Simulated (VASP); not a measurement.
Run report: Ni, single-point calculation

Ni (Fm-3m, 1 atom in the cell), computed with Kohn-Sham DFT of a periodic cell, PBE, VASP PAW PBE potentials, recommended, spin-polarised (VASP 6.6.1).

The structure derives from an entry of the Crystallography Open Database.

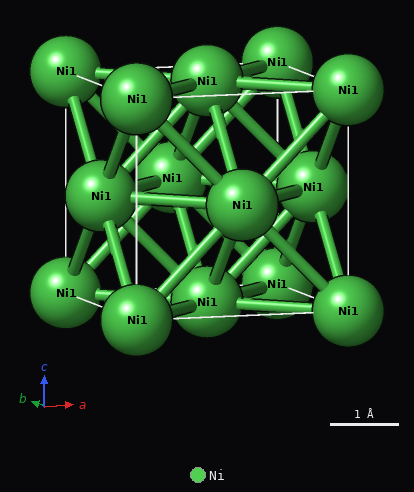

*The structure (ball-and-stick view of the cell 4 times as large as that of the calculation, set on its symmetry axes, seen slightly off an axis; atoms are numbered from 1 in the order of the input).*

**INCAR**
```
PREC = Accurate
ENCUT = 200
EDIFF = 1E-7
ISMEAR = 0
SIGMA = 0.1
LREAL = F
LASPH = T
NELM = 150
ALGO = Normal
ISIF = 2
LWAVE = F
LCHARG = F
ISPIN = 2
MAGMOM = 0.8
LORBIT = 11
LMAXMIX = 4
GGA = PE
```

**KPOINTS**
```
Automatic mesh
0
Gamma
  20 20 20
```

**POSCAR**
```
Ni                                      
1.0
   -0.0000000000      1.6470125706      1.6470125706
    1.6470125706      0.0000000000      1.6470125706
    1.6470125706      1.6470125706      0.0000000000
  Ni            
     1
Direct
     0.0000000000000000    0.0000000000000000    0.0000000000000000
```

Hardware: 1 thread of Intel Xeon (Granite Rapids), 64 GiB of memory available, shared host.

Launch command:
```bash
mpirun -np 1 vasp_std > vasp.out
```

**OSZICAR**
```
N       E                     dE             d eps       ncg     rms          rms(c)
DAV:   1     0.521570236952E+01    0.52157E+01   -0.28691E+03  9997   0.620E+02
DAV:   2    -0.604501003597E+01   -0.11261E+02   -0.10779E+02  9432   0.927E+01
DAV:   3    -0.610622031834E+01   -0.61210E-01   -0.61174E-01 10060   0.735E+00
DAV:   4    -0.610631788435E+01   -0.97566E-04   -0.97565E-04  9932   0.287E-01
DAV:   5    -0.610631835162E+01   -0.46727E-06   -0.46557E-06  9848   0.167E-02    0.133E+01
DAV:   6    -0.489469262199E+01    0.12116E+01   -0.14103E+01  9586   0.459E+01    0.278E+00
DAV:   7    -0.477032047608E+01    0.12437E+00   -0.94107E-01  9455   0.113E+01    0.183E+00
DAV:   8    -0.475850645922E+01    0.11814E-01   -0.10241E-02 10410   0.758E-01    0.569E-01
DAV:   9    -0.475755682308E+01    0.94964E-03   -0.46392E-04 10821   0.169E-01    0.188E-01
DAV:  10    -0.475746560786E+01    0.91215E-04   -0.88350E-05 10422   0.734E-02    0.280E-02
DAV:  11    -0.475747570461E+01   -0.10097E-04   -0.11989E-05 10503   0.379E-02    0.175E-02
DAV:  12    -0.475747327604E+01    0.24286E-05   -0.25070E-07  9453   0.636E-03    0.652E-03
DAV:  13    -0.475747239487E+01    0.88117E-06   -0.68479E-08  4802   0.195E-03    0.173E-03
DAV:  14    -0.475747266148E+01   -0.26660E-06   -0.14065E-08  4693   0.128E-03    0.254E-04
DAV:  15    -0.475747251985E+01    0.14162E-06   -0.76208E-10  4693   0.239E-04    0.128E-04
DAV:  16    -0.475747254294E+01   -0.23092E-07   -0.57685E-10  4672   0.196E-04
   1 F= -.47574725E+01 E0= -.47538102E+01  d E =-.732477E-02  mag=     0.5032
```

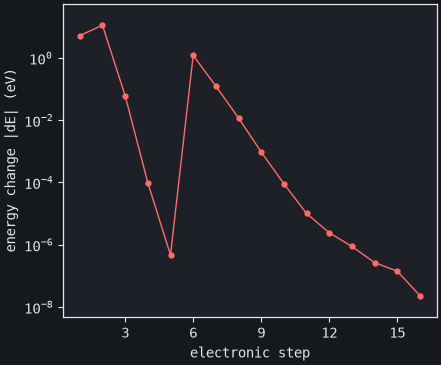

*Convergence of the self-consistent field: energy change |dE| against the electronic step.*

It takes 16 electronic steps. The density is held fixed in the first few steps, and dE rises again when its update begins.

**Parts of OUTCAR**
```
PREC = Accurate
   ENCUT = 200
   EDIFF = 1E-7
   ISMEAR = 0
   LREAL = F
   LASPH = T
   NELM = 150
   ISIF = 2
   ISPIN = 2
   LORBIT = 11
   GGA = PE

 ion  position               nearest neighbor table
   1  0.000  0.000  0.000-

  LATTYP: Found a face centered cubic cell.
 ALAT       =     3.2940251412

  Lattice vectors:

 A1 = (   0.0000000000,   1.6470125706,   1.6470125706)
 A2 = (   1.6470125706,   0.0000000000,   1.6470125706)
 A3 = (   1.6470125706,   1.6470125706,   0.0000000000)

Analysis of symmetry for initial positions (statically):
=====================================================================
 Subroutine PRICEL returns:
 Original cell was already a primitive cell.

 Routine SETGRP: Setting up the symmetry group for a
 face centered cubic supercell.

 Subroutine GETGRP returns: Found 48 space group operations
 (whereof 48 operations were pure point group operations)
 out of a pool of 48 trial point group operations.

The static configuration has the point symmetry O_h .

Analysis of symmetry for dynamics (positions and initial velocities):
=====================================================================
 Subroutine PRICEL returns:
 Original cell was already a primitive cell.

 Routine SETGRP: Setting up the symmetry group for a
 face centered cubic supercell.

 Subroutine GETGRP returns: Found 48 space group operations
 (whereof 48 operations were pure point group operations)
 out of a pool of 48 trial point group operations.

The dynamic configuration has the point symmetry O_h .

Analysis of structural, dynamic, and magnetic symmetry:
=====================================================================
 Subroutine PRICEL returns:
 Original cell was already a primitive cell.

 Routine SETGRP: Setting up the symmetry group for a
 face centered cubic supercell.

 Subroutine GETGRP returns: Found 48 space group operations
 (whereof 48 operations were pure point group operations)
 out of a pool of 48 trial point group operations.

The overall configuration has the point symmetry O_h .

 Subroutine INISYM returns: Found 48 space group operations
 (whereof 48 operations are pure point group operations),
 and found     1 'primitive' translations

----------------------------------------------------------------------------------------

                                     Primitive cell

  volume of cell :       8.9355

  direct lattice vectors                    reciprocal lattice vectors
     0.000000000  1.647012571  1.647012571    -0.303579954  0.303579954  0.303579954
     1.647012571  0.000000000  1.647012571     0.303579954 -0.303579954  0.303579954
     1.647012571  1.647012571  0.000000000     0.303579954  0.303579954 -0.303579954

  length of vectors
     2.329227515  2.329227515  2.329227515     0.525815904  0.525815904  0.525815904

  position of ions in fractional coordinates (direct lattice)
     0.000000000  0.000000000  0.000000000

  ion indices of the primitive-cell ions
   primitive index   ion index
                 1           1

----------------------------------------------------------------------------------------

 KPOINTS: Automatic mesh

Automatic generation of k-mesh.
 Grid dimensions read from file:
 generate k-points for:   20   20   20

 Generating k-lattice:

  Cartesian coordinates                     Fractional coordinates (reciprocal lattice)
    -0.015178998  0.015178998  0.015178998     0.050000000  0.000000000  0.000000000
     0.015178998 -0.015178998  0.015178998     0.000000000  0.050000000  0.000000000
     0.015178998  0.015178998 -0.015178998     0.000000000  0.000000000  0.050000000

  Length of vectors
     0.026290795  0.026290795  0.026290795

  Shift w.r.t. Gamma in fractional coordinates (k-lattice)
     0.000000000  0.000000000  0.000000000

 Subroutine IBZKPT returns following result:
 ===========================================

 Found    256 irreducible k-points:

 Following reciprocal coordinates:
            Coordinates               Weight
  0.000000  0.000000  0.000000      1.000000
  0.050000  0.000000  0.000000      8.000000
  0.100000  0.000000  0.000000      8.000000
  0.150000  0.000000  0.000000      8.000000
  0.200000  0.000000  0.000000      8.000000
  0.250000  0.000000  0.000000      8.000000
  0.300000  0.000000  0.000000      8.000000
  0.350000  0.000000  0.000000      8.000000
  0.400000  0.000000  0.000000      8.000000
  0.450000  0.000000  0.000000      8.000000
  0.500000  0.000000  0.000000      4.000000
  0.050000  0.050000  0.000000      6.000000
  0.100000  0.050000  0.000000     24.000000
  0.150000  0.050000  0.000000     24.000000
  0.200000  0.050000  0.000000     24.000000
  0.250000  0.050000  0.000000     24.000000
  0.300000  0.050000  0.000000     24.000000
  0.350000  0.050000  0.000000     24.000000
  0.400000  0.050000  0.000000     24.000000
  0.450000  0.050000  0.000000     24.000000
  0.500000  0.050000  0.000000     24.000000
 -0.450000  0.050000  0.000000     24.000000
 -0.400000  0.050000  0.000000     24.000000
 -0.350000  0.050000  0.000000     24.000000
 [... further k-points ...]
   k-points           NKPTS =    256   k-points in BZ     NKDIM =    256   number of bands    NBANDS=      9
   number of dos      NEDOS =    301   number of ions     NIONS =      1
   total plane-waves  NPLWV =   1728
   dimension x,y,z NGX =    12 NGY =   12 NGZ =   12
   dimension x,y,z NGXF=    24 NGYF=   24 NGZF=   24
   ions per type =               1
   NGX,Y,Z   is equivalent  to a cutoff of   8.56,  8.56,  8.56 a.u.
   NGXF,Y,Z  is equivalent  to a cutoff of  17.13, 17.13, 17.13 a.u.
 SYSTEM =  unknown system
   PREC   = accura    normal or accurate (medium, high low for compatibility)
   ISTART =      0    job   : 0-new  1-cont  2-samecut
   ICHARG =      2    charge: 1-file 2-atom 10-const
   ISPIN  =      2    spin polarized calculation?
   LNONCOLLINEAR =      F non collinear calculations
   LSORBIT =      F    spin-orbit coupling
   LASPH  =      T    aspherical Exc in radial PAW
   ENCUT  =  200.0 eV  14.70 Ry    3.83 a.u.   2.69  2.69  2.69*2*pi/ulx,y,z
   NELM   =    150;   NELMIN=  2; NELMDL= -5     # of ELM steps
   EDIFF  = 0.1E-06   stopping-criterion for ELM
   LREAL  =      F    real-space projection
   EDIFFG = 0.1E-05   stopping-criterion for IOM
   NSW    =      0    number of steps for IOM
   IBRION =     -1    ionic relax: 0-MD 1-quasi-New 2-CG
   NFREE  =      0    steps in history (QN), initial steepest desc. (CG)
   ISIF   =      2    stress and relaxation
   ISYM   =      2    0-nonsym 1-usesym 2-fastsym
   POTIM  = 0.5000    time-step for ionic-motion
   TEBEG  =    0.0;   TEEND  =   0.0 temperature during run
   PSTRESS=    0.0 pullay stress
   NELECT =      10.0000    total number of electrons
   NUPDOWN=      -1.0000    fix difference up-down
   EMIN   =  10.00;   EMAX   =-10.00  energy-range for DOS
   EFERMI =   0.00;   METHOD = LEGACY
   ISMEAR =     0;   SIGMA  =   0.10  broadening in eV -4-tet -1-fermi 0-gaus
   EFERMI_NEDOS =   21; number of points for ismear=-14 and -15
   IALGO  =     38    algorithm
   IMIX   =      4    mixing-type and parameters
     AMIX     =   0.40;   BMIX     =  1.00
     AMIX_MAG =   1.60;   BMIX_MAG =  1.00
  volume/ion in A,a.u.               =       8.94        60.30
  Fermi-wavevector in a.u.,A,eV,Ry     =   1.699683  3.211935 39.306172  2.888922
  Thomas-Fermi vector in A             =   2.779956
   LORBIT       =     11    0 simple, 1 ext, 2 COOP (PROOUT), +10 PAW based schemes
   GGA     = PE    functional components
   LHFCALC =     F    Hartree Fock is set to
   AEXX    =    0.0000 exact exchange contribution
   IVDW    =     0    specifies the selected vdW correction
   LEPSILON=     F    determine dielectric tensor
   LRPA    =     F    only Hartree local field effects (RPA)
 spin polarized calculation
 Gauss-broadening in eV      SIGMA  =   0.10
  energy-cutoff  :      200.00
  volume of cell :        8.94
 maximum number of plane-waves:        64
   NGX =  5   NGY =  5   NGZ =  5

 number of electron      10.0000077 magnetization       0.5032218

 Free energy of the ion-electron system (eV)
  ---------------------------------------------------
  ext. energy  EPLUGINS =         0.00000000
  ---------------------------------------------------
  free energy    TOTEN  =        -4.75747254 eV

  energy without entropy =       -4.75014778  energy(sigma->0) =       -4.75381016

 E-fermi :  12.1869     XC(G=0): -14.4385

 val. band max:       12.1853248104   @ k =   0.3500   0.2500   0.0500
 cond. band min:      12.1873284429   @ k =   0.5000   0.3000   0.1000
 fundamental gap:      0.0020036326
 Fermi energy:        12.1868624988

 spin component 1

 k-point     1 :       0.0000    0.0000    0.0000
  band No.  band energies     occupation
      1       1.9826      1.00000
      2       9.1019      1.00000
      3       9.1019      1.00000
      4       9.1019      1.00000
      5      10.7049      1.00000
      6      10.7049      1.00000
      7      37.9755      0.00000
      8      43.3482      0.00000
      9      43.3483      0.00000

 k-point     2 :       0.0500    0.0000    0.0000
  band No.  band energies     occupation
      1       2.0962      1.00000
      2       9.0699      1.00000
      3       9.1319      1.00000
      4       9.1319      1.00000
      5      10.6942      1.00000
      6      10.6942      1.00000
      7      37.8092      0.00000
      8      41.9069      0.00000
      9      43.2099      0.00000

 k-point     3 :       0.1000    0.0000    0.0000
  band No.  band energies     occupation
      1       2.4320      1.00000
      2       8.9826      1.00000
      3       9.2135      1.00000
      4       9.2135      1.00000
      5      10.6707      1.00000
      6      10.6707      1.00000
      7      36.8461      0.00000
      8      40.0465      0.00000
      9      42.8780      0.00000

 k-point     4 :       0.1500    0.0000    0.0000
  band No.  band energies     occupation
      1       2.9728      1.00000
      2       8.8660      1.00000
      3       9.3205      1.00000
      4       9.3205      1.00000
      5      10.6607      1.00000
      6      10.6607      1.00000
      7      34.5779      0.00000
      8      39.2775      0.00000
      9      42.4881      0.00000

 k-point     5 :       0.2000    0.0000    0.0000
  band No.  band energies     occupation
      1       3.6851      1.00000
      2       8.8250      1.00000
      3       9.4087      1.00000
      4       9.4087      1.00000
      5      10.7069      1.00000
      6      10.7069      1.00000
      7      31.9665      0.00000
      8      38.8790      0.00000
      9      42.1192      0.00000

 [... the levels of 18 k-points are left out ...]

 k-point    24 :      -0.3500    0.0500    0.0000
  band No.  band energies     occupation
      1       6.0400      1.00000
      2       9.2083      1.00000
      3       9.2799      1.00000
      4       9.6158      1.00000
      5      11.1826      1.00000
      6      11.6859      1.00000
      7      23.3802      0.00000
      8      36.3704      0.00000
      9      39.6720      0.00000

 [... further k-points ...]

 spin component 2

 k-point     1 :       0.0000    0.0000    0.0000
  band No.  band energies     occupation
      1       1.9634      1.00000
      2       9.7108      1.00000
      3       9.7108      1.00000
      4       9.7108      1.00000
      5      11.1551      1.00000
      6      11.1551      1.00000
      7      37.8541      0.00000
      8      43.3136      0.00000
      9      43.3136      0.00000

 k-point     2 :       0.0500    0.0000    0.0000
  band No.  band energies     occupation
      1       2.0772      1.00000
      2       9.6757      1.00000
      3       9.7415      1.00000
      4       9.7415      1.00000
      5      11.1438      1.00000
      6      11.1438      1.00000
      7      37.7024      0.00000
      8      41.8834      0.00000
      9      43.1856      0.00000

 k-point     3 :       0.1000    0.0000    0.0000
  band No.  band energies     occupation
      1       2.4137      1.00000
      2       9.5789      1.00000
      3       9.8239      1.00000
      4       9.8239      1.00000
      5      11.1199      1.00000
      6      11.1199      1.00000
      7      36.8084      0.00000
      8      39.9901      0.00000
      9      42.8761      0.00000

 k-point     4 :       0.1500    0.0000    0.0000
  band No.  band energies     occupation
      1       2.9571      1.00000
      2       9.4460      1.00000
      3       9.9267      1.00000
      4       9.9267      1.00000
      5      11.1150      1.00000
      6      11.1150      1.00000
      7      34.6154      0.00000
      8      39.1838      0.00000
      9      42.5095      0.00000

 k-point     5 :       0.2000    0.0000    0.0000
  band No.  band energies     occupation
      1       3.6770      1.00000
      2       9.3751      1.00000
      3       9.9976      1.00000
      4       9.9976      1.00000
      5      11.1803      1.00000
      6      11.1804      1.00000
      7      32.0458      0.00000
      8      38.7772      0.00000
      9      42.1610      0.00000

 [... the levels of 18 k-points are left out ...]

 k-point    24 :      -0.3500    0.0500    0.0000
  band No.  band energies     occupation
      1       6.2577      1.00000
      2       9.6983      1.00000
      3       9.7770      1.00000
      4       9.8864      1.00000
      5      11.7614      1.00000
      6      12.2293      0.27405
      7      23.5904      0.00000
      8      36.3070      0.00000
      9      39.7172      0.00000

 [... further k-points ...]

------------------------ aborting loop because EDIFF is reached ----------------------------------------

  FORCE on cell =-STRESS in cart. coord.  units (eV):
  Direction    XX          YY          ZZ          XY          YZ          ZX
  --------------------------------------------------------------------------------------
  -------------------------------------------------------------------------------------
  Total       -4.2352935     -4.2352935     -4.2352935      0.0000000      0.0000000      0.0000000
  in kB     -759.4048268   -759.4048268   -759.4048268      0.0000000      0.0000000      0.0000000
  external PRESSURE =    -759.4048268 kB  Pullay stress =       0.0000000 kB

 VOLUME and BASIS-vectors are now :
 -----------------------------------------------------------------------------
  energy-cutoff  :      200.00
  volume of cell :        8.94
      direct lattice vectors                 reciprocal lattice vectors
     0.000000000  1.647012571  1.647012571    -0.303579954  0.303579954  0.303579954
     1.647012571  0.000000000  1.647012571     0.303579954 -0.303579954  0.303579954
     1.647012571  1.647012571  0.000000000     0.303579954  0.303579954 -0.303579954

 POSITION                                       TOTAL-FORCE (eV/Angst)
 -----------------------------------------------------------------------------------
      0.00000      0.00000      0.00000         0.000000      0.000000      0.000000
 -----------------------------------------------------------------------------------
    total drift:                               -0.000000      0.000000     -0.000000

  FREE ENERGIE OF THE ION-ELECTRON SYSTEM (eV)
  ---------------------------------------------------
  free  energy   TOTEN  =        -4.7574725429 eV

  energy  without entropy=       -4.7501477757  energy(sigma->0) =       -4.75381016

 total charge

# of ion       s       p       d       tot
------------------------------------------
    1        0.585   0.696   8.610   9.892

 magnetization (x)

# of ion       s       p       d       tot
------------------------------------------
    1       -0.007  -0.025   0.536   0.504
```

**CONTCAR**
```
Ni
   1.00000000000000
     0.0000000000000000    1.6470125706000001    1.6470125706000001
     1.6470125706000001    0.0000000000000000    1.6470125706000001
     1.6470125706000001    1.6470125706000001    0.0000000000000000
  Ni
     1
Direct
     0.0000000000000000    0.0000000000000000    0.0000000000000000

  0.00000000E+00  0.00000000E+00  0.00000000E+00
```

**Summary**

| quantity | value |
| --- | --- |
| outcome | converged |
| space group (tolerance 0.01 Å) | Fm-3m (225) |
| electrons treated | 10 |
| free energy | −4.7575 eV |
| Fermi energy | 12.187 eV |
| gap on the k-point mesh | none (metallic) |
| net moment of the cell | 0.50 μB |
| pressure | −75.94 GPa |
| largest force (length of the vector) | under 0.001 eV/Å |
| wall time | 6.3 s |
| peak memory | 0.12 GiB |

The cell is under a tension of 76 GPa at this level, so it is not at its volume of zero pressure.

A second look at the settings:

There is a fault in the input of the VASP run above. ENCUT = 200 eV lies below the default cutoff (ENMAX) of the Ni potential. An incomplete basis shows most in the stress, where it acts as a false pressure (Pulay stress), and so also in a relaxed cell. The usual choice for stresses is about 1.3 times the largest ENMAX.

The run was repeated with this line in the INCAR, all else as before:

```
ENCUT = 360
```

|  | first run | second run |
| --- | --- | --- |
| pressure (GPa) | -75.94 | 62.22 |
| size of the cell's net moment (μB) | 0.50 | 0.60 |

With the change the pressure rises by 138.16 GPa and the net moment rises by 0.10 μB. As far as this setting goes, the second run's values are the better ones. The other settings and the input cell are as before, and weren't tested. The first pressure is no guide to how far the cell lies from equilibrium.

Both runs used VASP 6.6.1, the later one in a build with local bug fixes that don't change this comparison. The second took 19 s on one core of an Intel Xeon Platinum 8375C, on a shared host.
